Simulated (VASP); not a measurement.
**Geometry relaxation, with input and output: AlN (part 1 of 3)**

- system: AlN (P6₃mc, 4 atoms in the cell)
- method: Kohn-Sham DFT of a periodic cell, LDA, VASP PAW LDA potentials, recommended, no spin polarisation (VASP 6.6.1)

The structure derives from an entry of the Crystallography Open Database.

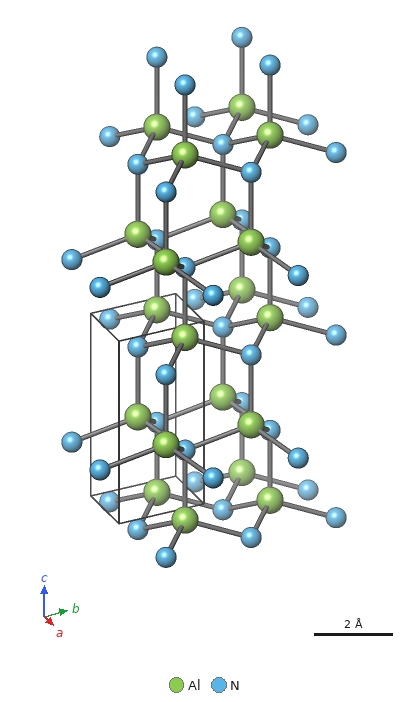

**Figure 1.** The starting structure (ball-and-stick view of the cell of the calculation, repeated 2 × 2 × 2, seen slightly off an axis; bonded neighbours outside the cell are drawn too). An atom can appear more than once, as a periodic image.

INCAR
```
SYSTEM = AlN
  PREC = Accurate
  ENCUT = 350
  EDIFF = 1E-7
  ISMEAR = 0
  SIGMA = 0.02
  LREAL = .False.
  LASPH = .True.
  NELM = 100
  ALGO = Normal
  ISIF = 3
  LWAVE = .False.
  LCHARG = .False.
  IBRION = 2
  NSW = 80
  EDIFFG = -0.002
  KPAR = 4
```

KPOINTS
```
Automatic mesh
0
Gamma
  6 6 4
  0 0 0
```

POSCAR
```
AlN                                     
1.0
    3.0584584247      0.0000000000     -0.0000000000
   -1.5292292124      2.6487026904      0.0000000000
   -0.0000000000     -0.0000000000      4.8841505199
  Al              N             
     2     2
Direct
     0.3333333300000021    0.6666666699999979    0.9986593864909084
     0.6666666699999979    0.3333333300000021    0.4986593864909086
     0.3333333300000021    0.6666666699999979    0.3813406135090939
     0.6666666699999979    0.3333333300000021    0.8813406135090942
```

Command:
```bash
cat potpaw_LDA.64/Al/POTCAR potpaw_LDA.64/N/POTCAR > POTCAR
mpirun -np 4 vasp_std > vasp.out
```

OSZICAR
```
N       E                     dE             d eps       ncg     rms          rms(c)
DAV:   1     0.339322015247E+02    0.33932E+02   -0.62262E+03   504   0.872E+02
DAV:   2    -0.348360708940E+02   -0.68768E+02   -0.63152E+02   700   0.190E+02
DAV:   3    -0.378644234526E+02   -0.30284E+01   -0.30126E+01   656   0.425E+01
DAV:   4    -0.378825599835E+02   -0.18137E-01   -0.18134E-01   588   0.387E+00
DAV:   5    -0.378827612272E+02   -0.20124E-03   -0.20124E-03   636   0.401E-01    0.124E+01
DAV:   6    -0.329290538276E+02    0.49537E+01   -0.16906E+01   580   0.310E+01    0.479E+00
DAV:   7    -0.328457619501E+02    0.83292E-01   -0.59682E-01   564   0.556E+00    0.305E+00
DAV:   8    -0.327903121759E+02    0.55450E-01   -0.80911E-02   544   0.283E+00    0.361E-01
DAV:   9    -0.327864174514E+02    0.38947E-02   -0.12841E-02   612   0.837E-01    0.211E-01
DAV:  10    -0.327865342264E+02   -0.11677E-03   -0.60142E-04   552   0.181E-01    0.120E-01
DAV:  11    -0.327865002081E+02    0.34018E-04   -0.72091E-05   588   0.721E-02    0.225E-02
DAV:  12    -0.327865000052E+02    0.20292E-06   -0.96996E-07   600   0.795E-03    0.727E-03
DAV:  13    -0.327864997955E+02    0.20964E-06   -0.11599E-06   588   0.823E-03    0.692E-04
DAV:  14    -0.327864998111E+02   -0.15541E-07   -0.18371E-08   284   0.117E-03
   1 F= -.32786500E+02 E0= -.32786500E+02  d E =-.327865E+02
       N       E                     dE             d eps       ncg     rms          rms(c)
DAV:   1    -0.328001234237E+02   -0.13624E-01   -0.36607E-01   552   0.618E+00    0.850E-01
DAV:   2    -0.327843324444E+02    0.15791E-01   -0.54683E-02   564   0.187E+00    0.200E-01
DAV:   3    -0.327839766384E+02    0.35581E-03   -0.18929E-03   572   0.355E-01    0.864E-02
DAV:   4    -0.327838427681E+02    0.13387E-03   -0.69150E-05   576   0.681E-02    0.479E-02
DAV:   5    -0.327838016342E+02    0.41134E-04   -0.21941E-05   536   0.367E-02    0.166E-02
DAV:   6    -0.327838014385E+02    0.19565E-06   -0.17877E-06   624   0.103E-02    0.384E-03
DAV:   7    -0.327838013925E+02    0.46047E-07   -0.41433E-08   276   0.182E-03
   2 F= -.32783801E+02 E0= -.32783801E+02  d E =0.269842E-02
       N       E                     dE             d eps       ncg     rms          rms(c)
DAV:   1    -0.327945720396E+02   -0.10771E-01   -0.13018E-01   556   0.366E+00    0.508E-01
DAV:   2    -0.327889038992E+02    0.56681E-02   -0.19942E-02   564   0.113E+00    0.117E-01
DAV:   3    -0.327887808806E+02    0.12302E-03   -0.66641E-04   568   0.209E-01    0.516E-02
DAV:   4    -0.327887314888E+02    0.49392E-04   -0.25855E-05   584   0.414E-02    0.280E-02
DAV:   5    -0.327887168496E+02    0.14639E-04   -0.77802E-06   532   0.218E-02    0.977E-03
DAV:   6    -0.327887167449E+02    0.10473E-06   -0.64283E-07   588   0.616E-03    0.290E-03
DAV:   7    -0.327887167383E+02    0.65983E-08   -0.15997E-08   252   0.112E-03
   3 F= -.32788717E+02 E0= -.32788717E+02  d E =-.221693E-02
       N       E                     dE             d eps       ncg     rms          rms(c)
DAV:   1    -0.327887172412E+02   -0.49629E-06   -0.24204E-05   556   0.497E-02    0.673E-03
DAV:   2    -0.327887161983E+02    0.10428E-05   -0.36051E-06   572   0.152E-02    0.142E-03
DAV:   3    -0.327887161920E+02    0.62845E-08   -0.11276E-07   344   0.281E-03
   4 F= -.32788716E+02 E0= -.32788716E+02  d E =-.221638E-02
       N       E                     dE             d eps       ncg     rms          rms(c)
DAV:   1    -0.327887354987E+02   -0.19300E-04   -0.80527E-04   504   0.269E-01    0.144E-02
DAV:   2    -0.327887307777E+02    0.47209E-05   -0.69275E-06   616   0.245E-02    0.803E-03
DAV:   3    -0.327887283588E+02    0.24190E-05   -0.37883E-06   604   0.168E-02    0.594E-04
DAV:   4    -0.327887283723E+02   -0.13502E-07   -0.19073E-07   384   0.393E-03
   5 F= -.32788728E+02 E0= -.32788728E+02  d E =-.121802E-04
       N       E                     dE             d eps       ncg     rms          rms(c)
DAV:   1    -0.327887330484E+02   -0.46897E-05   -0.29853E-04   504   0.164E-01    0.871E-03
DAV:   2    -0.327887312860E+02    0.17625E-05   -0.25721E-06   616   0.149E-02    0.487E-03
DAV:   3    -0.327887303790E+02    0.90700E-06   -0.14164E-06   604   0.102E-02    0.355E-04
DAV:   4    -0.327887303835E+02   -0.44880E-08   -0.67814E-08   260   0.239E-03
   6 F= -.32788730E+02 E0= -.32788730E+02  d E =-.141914E-04
       N       E                     dE             d eps       ncg     rms          rms(c)
DAV:   1    -0.327887389642E+02   -0.85852E-05   -0.12774E-03   504   0.332E-01    0.137E-02
DAV:   2    -0.327887359537E+02    0.30105E-05   -0.25277E-05   596   0.421E-02    0.586E-03
DAV:   3    -0.327887351789E+02    0.77480E-06   -0.20205E-06   540   0.126E-02    0.183E-03
DAV:   4    -0.327887350756E+02    0.10325E-06   -0.30089E-07   420   0.484E-03    0.834E-04
DAV:   5    -0.327887350562E+02    0.19437E-07   -0.43596E-08   252   0.199E-03
   7 F= -.32788735E+02 E0= -.32788735E+02  d E =-.467276E-05
       N       E                     dE             d eps       ncg     rms          rms(c)
DAV:   1    -0.327887326754E+02    0.24002E-05   -0.92279E-05   504   0.892E-02    0.381E-03
DAV:   2    -0.327887324110E+02    0.26441E-06   -0.19065E-06   588   0.116E-02    0.163E-03
DAV:   3    -0.327887323671E+02    0.43877E-07   -0.13186E-07   260   0.338E-03
   8 F= -.32788732E+02 E0= -.32788732E+02  d E =-.198368E-05
       N       E                     dE             d eps       ncg     rms          rms(c)
DAV:   1    -0.327887334227E+02   -0.10117E-05   -0.82350E-05   504   0.839E-02    0.361E-03
DAV:   2    -0.327887331856E+02    0.23706E-06   -0.15368E-06   604   0.105E-02    0.152E-03
DAV:   3    -0.327887331426E+02    0.43022E-07   -0.12362E-07   264   0.330E-03
   9 F= -.32788733E+02 E0= -.32788733E+02  d E =-.275913E-05
```

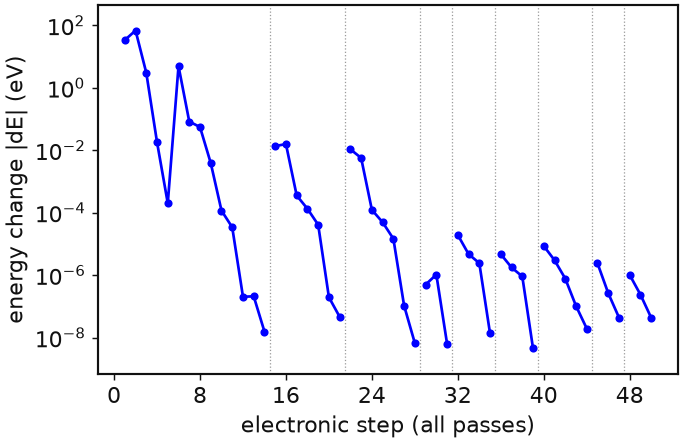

**Figure 2.** Convergence of the self-consistent field: energy change |dE| against the electronic step. Each stretch between dotted lines is the SCF of one geometry step of a relaxation. The 9 ionic steps take 3 to 14 electronic steps each. The density is held fixed in the first few steps, and dE rises again when its update begins.

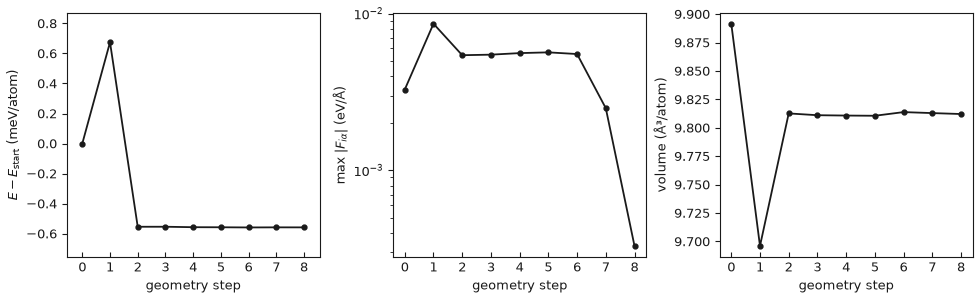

**Figure 3.** Progress of the relaxation, step by step (steps are counted from 0). After 8 geometry steps the energy has fallen by 0.6 meV per atom. The largest force component goes from 0.0033 to 0.00033 eV/Å. No atom moves by more than 0.005 Å relative to the cell. Cell: a = b 3.058 → 3.051 Å (−0.2 %), c 4.884 → 4.869 Å (−0.3 %). Volume −0.8 %. Among the contacts that change: Al1–N4 1.856 → 1.851 Å, Al1–N3 1.869 → 1.864 Å. The space group stays P6_3mc (No. 186). (Atoms are counted from 1 in the order of the input.)

Parts of OUTCAR
```
SYSTEM = AlN
   PREC = Accurate
   ENCUT = 350
   EDIFF = 1E-7
   ISMEAR = 0
   LREAL = .False.
   LASPH = .True.
   NELM = 100
   ISIF = 3
   IBRION = 2
   NSW = 80
   EDIFFG = -0.002

 ion  position               nearest neighbor table
   1  0.333  0.667  0.999-   4 1.86   4 1.86   4 1.86   3 1.87   2 3.01   2 3.01   2 3.01   2 3.01
                             2 3.01   2 3.01
   2  0.667  0.333  0.499-   3 1.86   3 1.86   3 1.86   4 1.87   1 3.01   1 3.01   1 3.01   1 3.01
                             1 3.01   1 3.01
   3  0.333  0.667  0.381-   2 1.86   2 1.86   2 1.86   1 1.87
   4  0.667  0.333  0.881-   1 1.86   1 1.86   1 1.86   2 1.87

  LATTYP: Found a hexagonal cell.
 ALAT       =     3.0584584247
 C/A-ratio  =     1.5969321278

  Lattice vectors:

 A1 = (   3.0584584247,   0.0000000000,   0.0000000000)
 A2 = (  -1.5292292124,   2.6487026904,   0.0000000000)
 A3 = (   0.0000000000,   0.0000000000,   4.8841505199)

Analysis of symmetry for initial positions (statically):
=====================================================================
 Subroutine PRICEL returns:
 Original cell was already a primitive cell.

 Routine SETGRP: Setting up the symmetry group for a
 hexagonal supercell.

 Subroutine GETGRP returns: Found 12 space group operations
 (whereof  6 operations were pure point group operations)
 out of a pool of 24 trial point group operations.

The static configuration has the point symmetry C_3v.
 The point group associated with its full space group is C_6v.

Analysis of symmetry for dynamics (positions and initial velocities):
=====================================================================
 Subroutine PRICEL returns:
 Original cell was already a primitive cell.

 Routine SETGRP: Setting up the symmetry group for a
 hexagonal supercell.

 Subroutine GETGRP returns: Found 12 space group operations
 (whereof  6 operations were pure point group operations)
 out of a pool of 24 trial point group operations.

The dynamic configuration has the point symmetry C_3v.
 The point group associated with its full space group is C_6v.

 Subroutine INISYM returns: Found 12 space group operations
 (whereof  6 operations are pure point group operations),
 and found     1 'primitive' translations

----------------------------------------------------------------------------------------

                                     Primitive cell

  volume of cell :      39.5662

  direct lattice vectors                    reciprocal lattice vectors
     3.058458425  0.000000000  0.000000000     0.326962103  0.188771659  0.000000000
    -1.529229212  2.648702690  0.000000000     0.000000000  0.377543317  0.000000000
     0.000000000  0.000000000  4.884150520     0.000000000  0.000000000  0.204743895

  length of vectors
     3.058458425  3.058458423  4.884150520     0.377543317  0.377543317  0.204743895

  position of ions in fractional coordinates (direct lattice)
     0.333333330  0.666666670  0.998659386
     0.666666670  0.333333330  0.498659386
     0.333333330  0.666666670  0.381340614
     0.666666670  0.333333330  0.881340614

  ion indices of the primitive-cell ions
   primitive index   ion index
                 1           1
                 2           2
                 3           3
                 4           4

----------------------------------------------------------------------------------------

 KPOINTS: Automatic mesh

Automatic generation of k-mesh.
 Grid dimensions read from file:
 generate k-points for:    6    6    4

 Generating k-lattice:

  Cartesian coordinates                     Fractional coordinates (reciprocal lattice)
     0.054493684  0.031461943  0.000000000     0.166666667  0.000000000  0.000000000
     0.000000000  0.062923886  0.000000000     0.000000000  0.166666667  0.000000000
     0.000000000  0.000000000  0.051185974     0.000000000  0.000000000  0.250000000

  Length of vectors
     0.062923886  0.062923886  0.051185974

  Shift w.r.t. Gamma in fractional coordinates (k-lattice)
     0.000000000  0.000000000  0.000000000

 Subroutine IBZKPT returns following result:
 ===========================================

 Found     21 irreducible k-points:

 Following reciprocal coordinates:
            Coordinates               Weight
  0.000000  0.000000  0.000000      1.000000
  0.166667 -0.000000  0.000000      6.000000
  0.333333 -0.000000  0.000000      6.000000
  0.500000 -0.000000  0.000000      3.000000
  0.166667  0.166667  0.000000      6.000000
  0.333333  0.166667  0.000000     12.000000
  0.333333  0.333333  0.000000      2.000000
  0.000000  0.000000  0.250000      2.000000
  0.166667 -0.000000  0.250000     12.000000
  0.333333 -0.000000  0.250000     12.000000
  0.500000 -0.000000  0.250000      6.000000
  0.166667  0.166667  0.250000     12.000000
  0.333333  0.166667  0.250000     24.000000
  0.333333  0.333333  0.250000      4.000000
  0.000000  0.000000  0.500000      1.000000
  0.166667 -0.000000  0.500000      6.000000
  0.333333 -0.000000  0.500000      6.000000
  0.500000 -0.000000  0.500000      3.000000
  0.166667  0.166667  0.500000      6.000000
  0.333333  0.166667  0.500000     12.000000
  0.333333  0.333333  0.500000      2.000000
```

(Continued in part 2 of 3.)

Run time: the LDA cell relaxation behind this (4 atoms in its input) took 16 s (wall time) on 4 MPI ranks of Intel Xeon Platinum 8375C (Ice Lake). The host was shared with other jobs, which can slow a run.

A closer look at the VASP input:

There is a fault in the input of the VASP run above. ENCUT = 350 eV lies below the default cutoff (ENMAX) of the N potential. An incomplete basis shows most in the stress, where it acts as a false pressure (Pulay stress), and so also in a relaxed cell. The usual choice for stresses is about 1.3 times the largest ENMAX.

So the calculation was run again with this line in the INCAR, and nothing else changed:

```
ENCUT = 520
```

|  | first run | second run |
| --- | --- | --- |
| relaxed volume per atom (Å³) | 9.81 | 10.24 |
| relaxed length of the first cell vector (Å) | 3.051 | 3.092 |
| relaxed length of the third cell vector (Å) | 4.869 | 4.947 |
| gap on the k mesh (eV) | 4.74 | 4.40 |

With the change the relaxed volume per atom grows by 0.43 Å³ (4.4 %) and the gap falls by 0.34 eV. As far as this setting goes, the second run's values are the better ones. The other settings and the input cell are as before, and weren't tested. The table's cell vectors are those of the input file, which needn't be the axes named or drawn above.

Both runs used VASP 6.6.1, the later one in a build with local bug fixes that don't change this comparison. The second took 16 s on one core of an Intel Xeon 6975P-C, on a shared host.
